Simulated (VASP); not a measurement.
## Ga₂PN: geometry relaxation (part 4 of 5)

The same run, continued: Ga₂PN (P1, 8 atoms in the cell); Kohn-Sham DFT of a periodic cell, PBE, VASP PAW PBE potentials, recommended, no spin polarisation (VASP 6.6.1); cutoff 520 eV, 6×6×3 k-mesh, Gaussian smearing of 0.15 eV. The structure was built on a prototype by a generator; it need not be a known phase.

Geometry of the input (Å; fractional positions):
```
3.5601  0.0302  -0.0058
0.0302  3.5088  0.0066
-0.0161  0.0180  9.9650
Ga 0.9750  0.0317  0.3062
Ga 0.9866  0.9432  0.7013
Ga 0.4820  0.4682  0.4882
Ga 0.4676  0.4865  0.9828
P  0.9810  0.4622  0.8561
P  0.4811  0.0145  0.1608
N  0.9846  0.4965  0.3927
N  0.5046  0.0571  0.5878
```

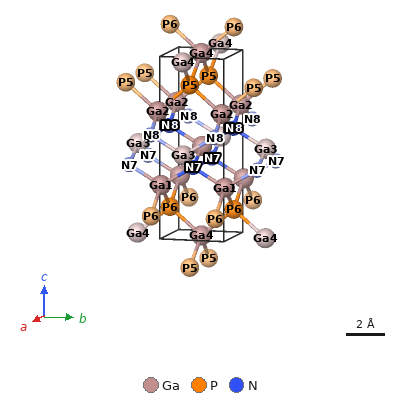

The geometry at step 3, counting from 0 (ball-and-stick view of the cell of the calculation, seen slightly off an axis; neighbours outside the cell are drawn fainter; atoms are numbered from 1 in the order of the input).

Parts of OUTCAR, continued
```
 -----------------------------------------------------------------------------------
      3.52732      3.56860      2.89106        -0.001095     -0.014060     -0.030128
      3.52291      3.56435      6.92086         0.002816     -0.006048     -0.000324
      1.73089      1.77280      4.90388        -0.008094      0.013928      0.033648
      1.72684      1.78158      9.83800        -0.012719     -0.005792     -0.015364
      3.51868      1.77141      8.38392         0.011539      0.011975     -0.009445
      1.73365      3.57153      1.42414         0.000169     -0.011022      0.030276
      3.52473      1.77439      3.92598        -0.004140      0.009355      0.011184
      1.72965      3.56599      5.88435         0.011523      0.001664     -0.019848
 -----------------------------------------------------------------------------------
    total drift:                               -0.037064     -0.045569      0.007863

  FREE ENERGIE OF THE ION-ELECTRON SYSTEM (eV)
  ---------------------------------------------------
  free  energy   TOTEN  =       -41.0189853824 eV

  energy  without entropy=      -41.0184483387  energy(sigma->0) =      -41.01871686

--------------------------------------- Ionic step       34  -------------------------------------------

 number of electron      72.0000044 magnetization

 Free energy of the ion-electron system (eV)
  ---------------------------------------------------
  ext. energy  EPLUGINS =         0.00000000
  ---------------------------------------------------
  free energy    TOTEN  =       -41.01913798 eV

  energy without entropy =      -41.01864002  energy(sigma->0) =      -41.01888900

 E-fermi :   5.5395     XC(G=0): -10.5588

 val. band max:        5.2888424089   @ k =   0.0000   0.0000   0.0000
 cond. band min:       5.7137310421   @ k =   0.0000   0.0000   0.0000
 fundamental gap:      0.4248886332
 Fermi energy:         5.5394836073

 k-point     1 :       0.0000    0.0000    0.0000
  band No.  band energies     occupation
      1     -10.5458      2.00000
      2     -10.3051      2.00000
      3      -9.4216      2.00000
      4      -9.4006      2.00000
      5      -9.3996      2.00000
      6      -9.3532      2.00000
      7      -9.3293      2.00000
      8      -9.3194      2.00000
      9      -9.3193      2.00000
     10      -9.3068      2.00000
     11      -9.2662      2.00000
     12      -9.2633      2.00000
     13      -9.2630      2.00000
     14      -9.2237      2.00000
     15      -9.2231      2.00000
     16      -9.2119      2.00000
     17      -9.1958      2.00000
     18      -9.1954      2.00000
     19      -9.1838      2.00000
     20      -9.0926      2.00000
     21      -9.0905      2.00000
     22      -7.9494      2.00000
     23      -6.9569      2.00000
     24      -5.3508      2.00000
     25      -1.4930      2.00000
     26       0.9348      2.00000
     27       1.3882      2.00000
     28       1.3927      2.00000
     29       1.4484      2.00000
     30       2.8372      2.00000
     31       2.8421      2.00000
     32       3.8868      2.00000
     33       3.8900      2.00000
     34       4.6189      2.00000
     35       5.2847      1.98372
     36       5.2888      1.98188
     37       5.7137      0.10042
     38       7.1997      0.00000
     39       7.9061      0.00000
     40       8.5016      0.00000
     41       8.7543      0.00000
     42       9.3092      0.00000
     43       9.6767      0.00000

 k-point     2 :       0.1667    0.0000   -0.0000
  band No.  band energies     occupation
      1     -10.4737      2.00000
      2     -10.2914      2.00000
      3      -9.4403      2.00000
      4      -9.3995      2.00000
      5      -9.3941      2.00000
      6      -9.3430      2.00000
      7      -9.3341      2.00000
      8      -9.3279      2.00000
      9      -9.3019      2.00000
     10      -9.2799      2.00000
     11      -9.2711      2.00000
     12      -9.2589      2.00000
     13      -9.2579      2.00000
     14      -9.2355      2.00000
     15      -9.2268      2.00000
     16      -9.2129      2.00000
     17      -9.1896      2.00000
     18      -9.1888      2.00000
     19      -9.1854      2.00000
     20      -9.0934      2.00000
     21      -8.9934      2.00000
     22      -7.8362      2.00000
     23      -6.7049      2.00000
     24      -5.2641      2.00000
     25      -1.3977      2.00000
     26      -0.0229      2.00000
     27       0.4549      2.00000
     28       1.4881      2.00000
     29       1.5691      2.00000
     30       2.8412      2.00000
     31       2.8759      2.00000
     32       3.1548      2.00000
     33       3.6263      2.00000
     34       4.0527      2.00000
     35       4.2271      2.00000
     36       5.2643      1.99052
     37       6.7560      0.00000
     38       7.5630      0.00000
     39       8.8194      0.00000
     40       8.9016      0.00000
     41       9.0025      0.00000
     42       9.7679      0.00000
     43      10.1806      0.00000

 k-point     3 :       0.3333   -0.0000    0.0000
  band No.  band energies     occupation
      1     -10.3549      2.00000
      2     -10.2745      2.00000
      3      -9.4698      2.00000
      4      -9.4133      2.00000
      5      -9.3788      2.00000
      6      -9.3457      2.00000
      7      -9.3381      2.00000
      8      -9.3050      2.00000
      9      -9.2939      2.00000
     10      -9.2895      2.00000
     11      -9.2761      2.00000
     12      -9.2508      2.00000
     13      -9.2483      2.00000
     14      -9.2216      2.00000
     15      -9.2167      2.00000
     16      -9.2074      2.00000
     17      -9.1998      2.00000
     18      -9.1746      2.00000
     19      -9.1742      2.00000
     20      -9.0977      2.00000
     21      -8.5906      2.00000
     22      -7.6971      2.00000
     23      -6.0440      2.00000
     24      -5.1758      2.00000
     25      -1.3495      2.00000
     26      -1.2204      2.00000
     27      -0.9098      2.00000
     28       0.9463      2.00000
     29       1.1643      2.00000
     30       2.0350      2.00000
     31       2.8649      2.00000
     32       3.0221      2.00000
     33       3.3808      2.00000
     34       3.5927      2.00000
     35       4.4687      2.00000
     36       5.1642      1.99960
     37       7.2125      0.00000
     38       7.4899      0.00000
     39       8.6167      0.00000
     40       8.8954      0.00000
     41       9.9120      0.00000
     42      10.1978      0.00000
     43      10.5489      0.00000

 k-point     4 :       0.5000   -0.0000    0.0000
  band No.  band energies     occupation
      1     -10.3020      2.00000
      2     -10.2778      2.00000
      3      -9.4833      2.00000
      4      -9.4231      2.00000
      5      -9.3626      2.00000
      6      -9.3622      2.00000
      7      -9.3374      2.00000
      8      -9.3062      2.00000
      9      -9.2990      2.00000
     10      -9.2773      2.00000
     11      -9.2663      2.00000
     12      -9.2537      2.00000
     13      -9.2502      2.00000
     14      -9.2187      2.00000
     15      -9.2059      2.00000
     16      -9.2025      2.00000
     17      -9.1986      2.00000
     18      -9.1708      2.00000
     19      -9.1642      2.00000
     20      -9.0992      2.00000
     21      -8.0165      2.00000
     22      -7.9598      2.00000
     23      -5.3765      2.00000
     24      -5.3674      2.00000
     25      -1.9348      2.00000
     26      -1.8213      2.00000
     27      -0.4183      2.00000
     28      -0.4005      2.00000
     29       1.6253      2.00000
     30       1.7515      2.00000
     31       2.5032      2.00000
     32       2.6299      2.00000
     33       3.7559      2.00000
     34       3.8073      2.00000
     35       4.8944      2.00000
     36       4.9171      2.00000
     37       6.7768      0.00000
     38       7.0078      0.00000
     39       9.2997      0.00000
     40       9.6496      0.00000
     41       9.8220      0.00000
     42      10.1262      0.00000
     43      10.8863      0.00000

 k-point     5 :      -0.0000    0.1667    0.0000
  band No.  band energies     occupation
      1     -10.4734      2.00000
      2     -10.2912      2.00000
      3      -9.4412      2.00000
      4      -9.3991      2.00000
      5      -9.3933      2.00000
      6      -9.3424      2.00000
      7      -9.3340      2.00000
      8      -9.3278      2.00000
      9      -9.3029      2.00000
     10      -9.2799      2.00000
     11      -9.2716      2.00000
     12      -9.2593      2.00000
     13      -9.2578      2.00000
     14      -9.2358      2.00000
     15      -9.2259      2.00000
     16      -9.2132      2.00000
     17      -9.1896      2.00000
     18      -9.1889      2.00000
     19      -9.1851      2.00000
     20      -9.0935      2.00000
     21      -8.9935      2.00000
     22      -7.8364      2.00000
     23      -6.7051      2.00000
     24      -5.2643      2.00000
     25      -1.3982      2.00000
     26      -0.0259      2.00000
     27       0.4526      2.00000
     28       1.4867      2.00000
     29       1.5736      2.00000
     30       2.8393      2.00000
     31       2.8804      2.00000
     32       3.1534      2.00000
     33       3.6234      2.00000
     34       4.0557      2.00000
     35       4.2271      2.00000
     36       5.2673      1.98971
     37       6.7561      0.00000
     38       7.5683      0.00000
     39       8.8198      0.00000
     40       8.9045      0.00000
     41       8.9996      0.00000
     42       9.7699      0.00000
     43      10.1782      0.00000

 [... the levels of 18 k-points are left out ...]

 k-point    24 :       0.5000   -0.0000    0.3333
  band No.  band energies     occupation
      1     -10.3019      2.00000
      2     -10.2778      2.00000
      3      -9.4836      2.00000
      4      -9.4231      2.00000
      5      -9.3621      2.00000
      6      -9.3618      2.00000
      7      -9.3383      2.00000
      8      -9.3063      2.00000
      9      -9.3000      2.00000
     10      -9.2773      2.00000
     11      -9.2664      2.00000
     12      -9.2568      2.00000
     13      -9.2485      2.00000
     14      -9.2145      2.00000
     15      -9.2051      2.00000
     16      -9.2020      2.00000
     17      -9.1995      2.00000
     18      -9.1723      2.00000
     19      -9.1643      2.00000
     20      -9.0994      2.00000
     21      -8.0153      2.00000
     22      -7.9588      2.00000
     23      -5.3863      2.00000
     24      -5.3773      2.00000
     25      -1.7499      2.00000
     26      -1.5817      2.00000
     27      -0.8594      2.00000
     28      -0.7700      2.00000
     29       2.1644      2.00000
     30       2.2944      2.00000
     31       2.5035      2.00000
     32       2.6302      2.00000
     33       3.3069      2.00000
     34       3.3551      2.00000
     35       4.8931      2.00000
     36       4.9156      2.00000
     37       7.1191      0.00000
     38       7.3977      0.00000
     39       8.7380      0.00000
     40       9.1816      0.00000
     41       9.7773      0.00000
     42      10.0160      0.00000
     43      11.1011      0.00000

 [... further k-points ...]

------------------------ aborting loop because EDIFF is reached ----------------------------------------

  FORCE on cell =-STRESS in cart. coord.  units (eV):
  Direction    XX          YY          ZZ          XY          YZ          ZX
  --------------------------------------------------------------------------------------
  -------------------------------------------------------------------------------------
  Total       -0.0400744     -0.0318935     -0.0136513      0.0148130     -0.0012638      0.0186635
  in kB       -0.5060095     -0.4027118     -0.1723718      0.1870397     -0.0159576      0.2356596
  external PRESSURE =      -0.3603644 kB  Pullay stress =       0.0000000 kB

 VOLUME and BASIS-vectors are now :
 -----------------------------------------------------------------------------
  energy-cutoff  :      520.00
  volume of cell :      126.89
      direct lattice vectors                 reciprocal lattice vectors
     3.586057490 -0.001428862 -0.000522054     0.278857812  0.000100228  0.000006053
    -0.001289194  3.586804981  0.000533102     0.000111087  0.278799698 -0.000001547
    -0.000214147  0.000054837  9.864927304     0.000014751 -0.000015061  0.101369222

 POSITION                                       TOTAL-FORCE (eV/Angst)
 -----------------------------------------------------------------------------------
      3.52776      3.56671      2.88877        -0.007779      0.005836      0.009923
      3.52317      3.56442      6.91768        -0.002992      0.001431     -0.005750
      1.73022      1.77450      4.90305         0.004410     -0.010025     -0.004017
      1.72594      1.78005      9.83556         0.006723     -0.010825     -0.007986
      3.51951      1.77120      8.38070        -0.002979      0.001893     -0.002091
      1.73349      3.57153      1.42524        -0.000321      0.003860     -0.008336
      3.52500      1.77339      3.92433        -0.005782      0.004552      0.013108
      1.72940      3.56740      5.87994         0.008720      0.003279      0.005150
 -----------------------------------------------------------------------------------
    total drift:                               -0.031322     -0.034789      0.002714

  FREE ENERGIE OF THE ION-ELECTRON SYSTEM (eV)
  ---------------------------------------------------
  free  energy   TOTEN  =       -41.0191379763 eV

  energy  without entropy=      -41.0186400223  energy(sigma->0) =      -41.01888900

 reached required accuracy - stopping structural energy minimisation
```

CONTCAR
```
Ga2PN
   1.00000000000000
     3.5860574899619739   -0.0014288619225880   -0.0005220542202456
    -0.0012891940773917    3.5868049807973175    0.0005331022179097
    -0.0002141465930830    0.0000548367337232    9.8649273044324488
  Ga              P               N
     4     2     2
Direct
     0.9841184636412682    0.9947852790642397    0.2928306946226518
     0.9828619689287346    0.9941403784050349    0.7012384182139638
     0.4826941287730158    0.4949134722643713    0.4970172456898199
     0.4815309127208114    0.4964525584902400    0.9970214470677156
     0.9816709663029037    0.4941889344578274    0.8495705647234976
     0.4837649300925350    0.9959307520591570    0.1444476138677883
     0.9831740467146886    0.4948051123935429    0.3978316033345346
     0.4826503128260466    0.9947744428655906    0.5960164024800284

  0.00000000E+00  0.00000000E+00  0.00000000E+00
  0.00000000E+00  0.00000000E+00  0.00000000E+00
  0.00000000E+00  0.00000000E+00  0.00000000E+00
  0.00000000E+00  0.00000000E+00  0.00000000E+00
  0.00000000E+00  0.00000000E+00  0.00000000E+00
  0.00000000E+00  0.00000000E+00  0.00000000E+00
  0.00000000E+00  0.00000000E+00  0.00000000E+00
  0.00000000E+00  0.00000000E+00  0.00000000E+00
```

Trajectory as extended XYZ (Å, eV, eV/Å), 34 frames, from step=0 to step=33
```
8
Lattice="3.5601 0.0302 -0.0058 0.0302 3.5088 0.0066 -0.0161 0.0180 9.9650" Properties=species:S:1:pos:R:3:forces:R:3 step=0 energy=-39.35310
Ga    3.4671    0.1463    3.0462    0.3137  -1.8135  -2.0713
Ga    3.5296    3.3520    6.9890    0.1002   1.4839  -0.8592
Ga    1.7222    1.6663    4.8654    0.0499   3.5690  -1.2263
Ga    1.6636    1.7389    9.7938    0.9368   0.4907   3.5864
P     3.4926    1.6669    8.5284   -0.7811  -0.4858  -1.8306
P     1.7106    0.0682    1.5994   -0.3231  -0.4817  -1.9904
N     3.5141    1.7790    3.9108   -0.0106   1.8354   1.5698
N     1.7886    0.2260    5.8549   -0.2859  -4.5980   2.8216
8
Lattice="3.6721 0.0183 0.0228 0.0182 3.6575 -0.0203 0.0644 -0.0585 10.1207" Properties=species:S:1:pos:R:3:forces:R:3 step=1 energy=-40.47195
Ga    3.6156    0.0255    3.0202   -0.1055   0.1594  -0.3728
Ga    3.6895    3.5018    7.0585    0.1409  -0.0530   0.3802
Ga    1.8112    1.8728    4.8813    0.1558  -0.1010   1.9419
Ga    1.7727    1.8121    0.0024   -0.3558   0.1405  -0.4322
P     3.6263    1.6349    8.5876    0.5163   0.6228   0.5846
P     1.7605    0.0289    1.5404    0.2151  -0.2779  -0.2704
N     3.6497    1.9028    4.0630    0.0539  -0.4098  -0.5885
N     1.8976    3.6088    6.0789   -0.6205  -0.0810  -1.2429
8
Lattice="3.6343 0.0223 0.0131 0.0222 3.6073 -0.0113 0.0372 -0.0327 10.0682" Properties=species:S:1:pos:R:3:forces:R:3 step=2 energy=-40.63759
Ga    3.5655    0.0659    3.0289    0.0287  -0.1293  -0.8158
Ga    3.6356    3.4516    7.0349    0.1606   0.4370   0.0919
Ga    1.7811    1.8040    4.8757    0.1713   0.1970   1.5540
Ga    1.7789    1.7486   10.0124   -0.1890   0.2714   0.7886
P     3.5810    1.6456    8.5675    0.3333   0.2935  -0.0947
P     1.7435    0.0421    1.5601    0.0709  -0.3734  -0.8543
N     3.6040    1.8614    4.0117    0.0168  -0.0741  -0.0146
N     1.8490    0.0428    6.0173   -0.5926  -0.6221  -0.6550
8
Lattice="3.5977 0.0090 -0.0003 0.0091 3.5606 -0.0007 0.0005 -0.0032 9.8527" Properties=species:S:1:pos:R:3:forces:R:3 step=3 energy=-40.91658
Ga    3.5214    0.0468    2.9059    0.0891   0.0542  -0.1000
Ga    3.5686    3.4405    6.8815    0.0618   0.1952   0.0888
Ga    1.7465    1.8138    4.8330    0.0799  -0.1837   0.7821
Ga    1.7141    1.7631    9.8481    0.0321   0.2040  -0.3309
P     3.5193    1.6470    8.3635    0.0606   0.3789   0.3385
P     1.7221    0.0209    1.4738    0.0010  -0.3113  -0.3092
N     3.5472    1.8412    3.9248   -0.0145  -0.2766  -0.1521
N     1.7809    0.0042    5.8661   -0.3099  -0.0607  -0.3171
8
Lattice="3.5928 0.0072 -0.0020 0.0073 3.5543 0.0007 -0.0044 0.0007 9.8240" Properties=species:S:1:pos:R:3:forces:R:3 step=4 energy=-40.92028
Ga    3.5155    0.0442    2.8896    0.0926   0.0807   0.0008
Ga    3.5597    3.4390    6.8611    0.0577   0.1563   0.0833
Ga    1.7419    1.8151    4.8274    0.0689  -0.2712   0.6458
Ga    1.7099    1.7644    0.0022    0.0563   0.1762  -0.5015
P     3.5111    1.6472    8.3364    0.0276   0.3914   0.3999
P     1.7193    0.0181    1.4623   -0.0114  -0.2831  -0.2074
N     3.5396    1.8385    3.9133   -0.0216  -0.3031  -0.1703
N     1.7792    3.5535    5.8467   -0.2703   0.0528  -0.2507
8
Lattice="3.5963 0.0007 -0.0026 0.0009 3.5835 0.0087 -0.0060 0.0226 9.8327" Properties=species:S:1:pos:R:3:forces:R:3 step=5 energy=-40.97630
Ga    3.5232    0.0456    2.8829    0.0200   0.0201   0.0861
Ga    3.5599    3.4885    6.8781   -0.0498   0.2193   0.1961
Ga    1.7442    1.8300    4.8775   -0.0144  -0.2867  -0.0362
Ga    1.7041    1.8093    9.8254    0.0900  -0.0171  -0.1763
P     3.5135    1.6933    8.3629   -0.0282   0.2197  -0.0739
P     1.7213    3.5850    1.4533    0.0472  -0.0160  -0.1565
N     3.5382    1.8427    3.9136   -0.0043  -0.2286   0.0254
N     1.7557    3.5854    5.8448   -0.0607   0.0894   0.1352
8
Lattice="3.5969 -0.0005 -0.0027 -0.0004 3.5890 0.0102 -0.0063 0.0268 9.8343" Properties=species:S:1:pos:R:3:forces:R:3 step=6 energy=-40.97809
Ga    3.5246    0.0459    2.8816    0.0074   0.0125   0.1162
Ga    3.5599    3.4978    6.8813   -0.0656   0.2272   0.2138
Ga    1.7447    1.8328    4.8870   -0.0319  -0.2814  -0.1724
Ga    1.7039    1.8177    9.8252    0.0963  -0.0632  -0.1199
P     3.5140    1.7020    8.3679   -0.0363   0.1918  -0.1566
P     1.7203    3.5873    1.4514    0.0589   0.0287  -0.1486
N     3.5380    1.8435    3.9137   -0.0019  -0.2139   0.0630
N     1.7512    3.5914    5.8445   -0.0269   0.0983   0.2044
```

(Continued in part 5 of 5.)

Cost: the PBE cell relaxation behind this (8 atoms in its input) took 12 min of wall time on 4 MPI ranks of Intel Xeon Platinum 8259CL (Skylake/Cascade Lake). The command was `mpirun -np 4 vasp_std > vasp.out`. The host was shared with other jobs.

Follow-up:

There is a warning in the output of the VASP run above:

```
You have a (more or less) 'small supercell' and for smaller cells
it is recommended to use the reciprocal-space projection scheme!
The real-space optimization is not efficient for small cells and it
is also less accurate ...
Therefore, set LREAL=.FALSE. in the INCAR file.
```

LREAL = Auto evaluates the projectors on a real-space grid. That approximation is meant to save time in large cells, and LREAL = .FALSE. avoids its error.

The run was repeated with this line in the INCAR, and nothing else changed:

```
LREAL = .FALSE.
```

The warning no longer appears.

|  | first run | second run |
| --- | --- | --- |
| energy per atom, σ → 0 (eV) | -5.1274 | -5.1277 |
| relaxed volume per atom (Å³) | 15.86 | 15.86 |

Here the values hardly move, which could only be known by checking.

Both runs used VASP 6.6.1, the later one in a build with local bug fixes. The second took 14 min on one core of an Intel Xeon 6975P-C, on a shared host.
